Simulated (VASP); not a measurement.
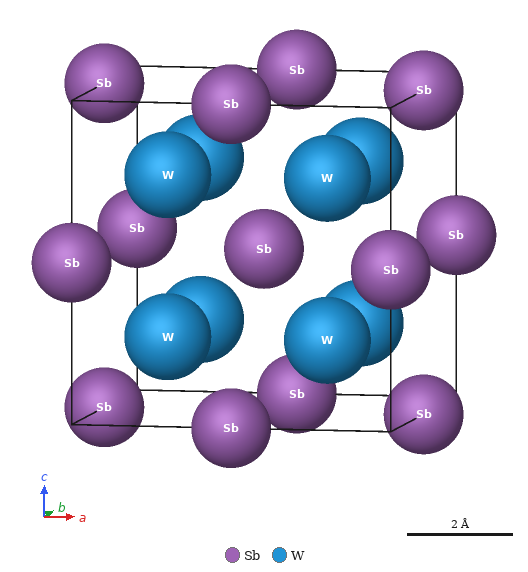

A crystal of SbW₂ (a generated structure, set up in Fm-3m), before the relaxation. A spheres-only model of the conventional cell (4 times the calculation's cell), seen slightly off an axis. Lengths and directions refer to the drawn axes.

The run lets cell and atoms move.

Level of theory: Kohn-Sham DFT of a periodic cell, LDA, VASP PAW LDA potentials, recommended in VASP.

Input file:
```
SYSTEM = SbW2
  PREC = Accurate
  ENCUT = 600
  EDIFF = 1E-6
  ISMEAR = -1
  SIGMA = 0.05
  LREAL = .False.
  LASPH = .True.
  NELM = 100
  ALGO = Fast
  ISIF = 3
  LWAVE = .False.
  LCHARG = .False.
  GGA = CA
  IBRION = 2
  NSW = 60
  EDIFFG = -0.02
```

Command:
```bash
cat potpaw_LDA.64/Sb/POTCAR potpaw_LDA.64/W_sv/POTCAR > POTCAR
mpirun -np 1 vasp_std > vasp.out
```

The structure:
```
Sb W
1.0
     0.00000    3.13301    3.13301
     3.13301    0.00000    3.13301
     3.13301    3.13301    0.00000
Sb W
1 2
Direct
  0.50000 0.50000 0.50000
  0.25000 0.25000 0.25000
  0.75000 0.75000 0.75000
```

Predict the outcome.

The energy falls by 71.8 meV per cell of the calculation in 4 geometry steps. All forces vanish by symmetry, so only the cell relaxes. The pressure goes from −8.04 to −0.03 GPa. No atom moves by more than 0.005 Å relative to the cell. Cell: a = b = c 6.266 → 6.171 Å (−1.5 %). Volume −4.5 %. Near-neighbour distances that change, for instance: W–W 3.133 → 3.086 Å, Sb–W 2.713 → 2.672 Å. The space group stays Fm-3m (No. 225). At step 1 the optimiser overshot: the energy rose above the start, and the next steps came back. It ran on 1 thread of Intel(R) Xeon(R) 6975P-C (Granite Rapids), on a shared host.

History of the run:

```
step  E − E(0), meV/atom  pressure, GPa  volume, Å³/atom
   0                0.00          -8.04           20.502
   1              124.03          26.28           17.598
   2              -23.89          -0.62           19.620
   3              -23.91           0.25           19.566
   4              -23.92          -0.03           19.584
```

After the run, drawn alike:

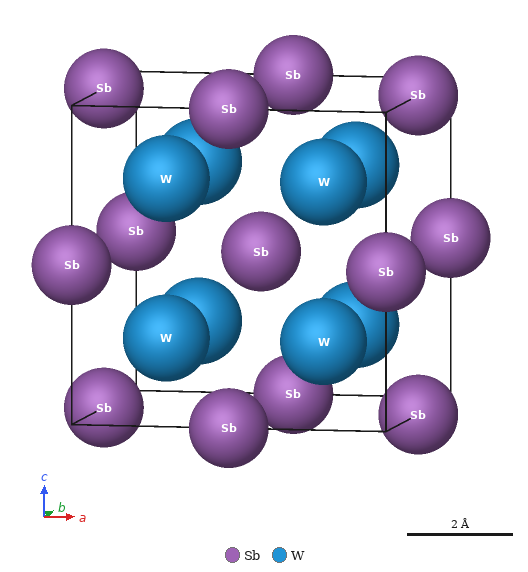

Run time: the LDA cell relaxation behind this (3 atoms in its input) took 56 s of wall time on one MPI rank of Intel Xeon 6975P-C (Granite Rapids). The machine was shared with other jobs.

A closer look at the VASP input:

There is a warning in the output of the VASP run above:

```
Your highest band is occupied at some k-points! Unless you are
performing a calculation for an insulator or semiconductor, without
unoccupied bands, you have included TOO FEW BANDS!! Please increase
the parameter NBANDS in file INCAR to ensure that the highest band
is unoccupied at all k-points. It is always recommended to include
a few unoccupied bands to accelerate the convergence of
molecular-dynamics runs (even for insulators or semiconductors),
since the presence of unoccupied bands improves wavefunction
prediction and helps to suppress 'band-crossings'.
```

With 20 bands the highest one wasn't always empty. A run without an empty band can't tell whether further states should be occupied, and if they should, its results are off.

The run was repeated with this line in the INCAR, and nothing else changed:

```
NBANDS = 28
```

The warning no longer appears.

|  | first run | second run |
| --- | --- | --- |
| relaxed volume per atom (Å³) | 19.58 | 19.59 |

Here the values hardly move, which could only be known by checking.

Both runs used VASP 6.6.1, the later one in a build with local bug fixes that don't change this comparison. The second took 91 s on one core of an Intel Xeon Platinum 8375C, on a shared host.
